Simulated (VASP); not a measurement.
System: cubic perovskite-type BaZrO$_{3}$, space group Pm-3m, 5 atoms in the cell; cubic a = 4.191 Å. Starting point: PBE, VASP PAW PBE potentials, release 64 (Ba_sv_GW, Zr_sv_GW, O_GW), no spin polarisation, no spin-orbit coupling, 4×4×4 k mesh, 500 eV cutoff, Gaussian smearing of 0.01 eV (VASP 6.6.1). Many-body step: G0W0 with GW iterations 1, cutoff of the response function 150 eV, frequency points 50 and empty bands 307.

In PBE the smallest gap over these k points is 3.23 eV, with direct gaps of 3.43 eV at Γ, 4.03 eV at X and 6.07 eV at R.

What does G0W0 give?

Over the k points that were corrected, the smallest gap goes from 3.23 eV in PBE (R to Γ) to 4.68 eV in G0W0 (R to Γ), a change of +1.45 eV (+45 %). Counted from the valence top, the lowest empty level moves by +1.45 eV at Γ, +1.55 eV at X and +1.34 eV at R; over the 10 points that were corrected the shifts run from +1.34 to +1.78 eV: a spread of 0.44 eV on a mean of 1.58 eV, so one scissor shift describes this level only roughly. The quasiparticle weight (renormalisation factor) lies between 0.74 and 0.82 for the top filled and first empty levels.

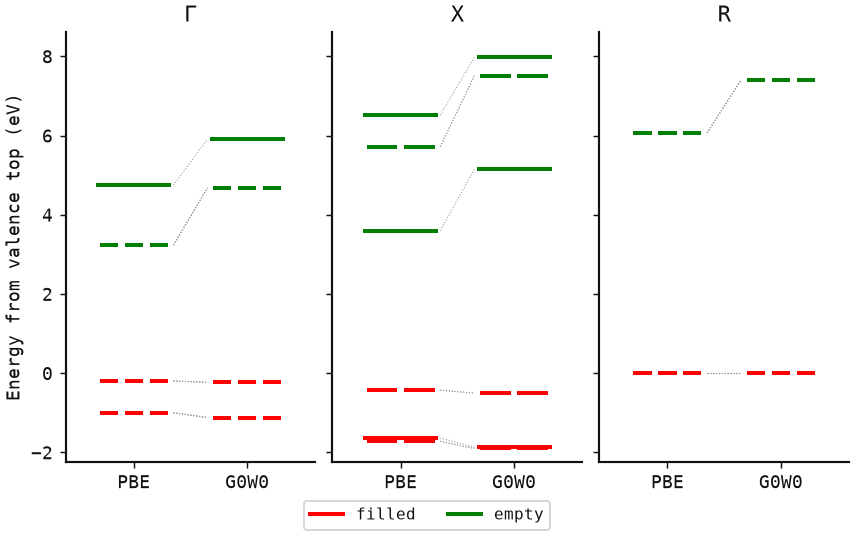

Levels at Γ, X and R in PBE and in G0W0, each set counted from its own valence top. Degenerate partners of corrected states are drawn at the same energy.

| k point | PBE direct gap (eV) | G0W0 direct gap (eV) |
| --- | --- | --- |
| Γ | 3.43 | 4.91 |
| X | 4.03 | 5.65 |
| R | 6.07 | 7.41 |

Bands, screening cutoff and mesh are small and nothing is extrapolated, so the quasiparticle values aren't converged.

Run time: the VASP run behind this (5 atoms in its input) took 7.7 min on 4 MPI ranks of Intel Xeon Platinum 8559C (Emerald Rapids). The command was `mpirun -np 4 vasp_std > vasp.out`. The host was shared with other jobs, which can slow a run.

A closer look at the VASP input:

There is a fault in the input of the VASP run above. The frequency grid, with NOMEGA = 50 and OMEGAMAX left to VASP, is too coarse. By default VASP stretches the grid to reach the deepest valence level, and Zr_sv_GW holds deep semicore states, so few points are left for the transitions near the gap.

So the calculation was run again with these lines in the INCAR, and nothing else changed:

```
NOMEGA = 96
OMEGAMAX = 30
```

A third run, with NOMEGA = 192, tests whether that is enough.

|  | first run | second run | third run |
| --- | --- | --- | --- |
| quasiparticle gap (eV) | 4.68 | 4.62 | 4.61 |
| least direct quasiparticle gap (eV) | 4.91 | 4.85 | 4.84 |

The coarse grid made the gap 0.06 eV wider than the second run's. Refining further moves it by only 0.01 eV, so about 4.61 eV is the value to keep from these settings. The k mesh, the bands and the response cutoff are unchanged, so this says nothing about their convergence.

All runs used VASP 6.6.1, the later ones in a build with local bug fixes that don't change this comparison. The second took 63 min on one core of an Intel Xeon Platinum 8375C, on a shared host.
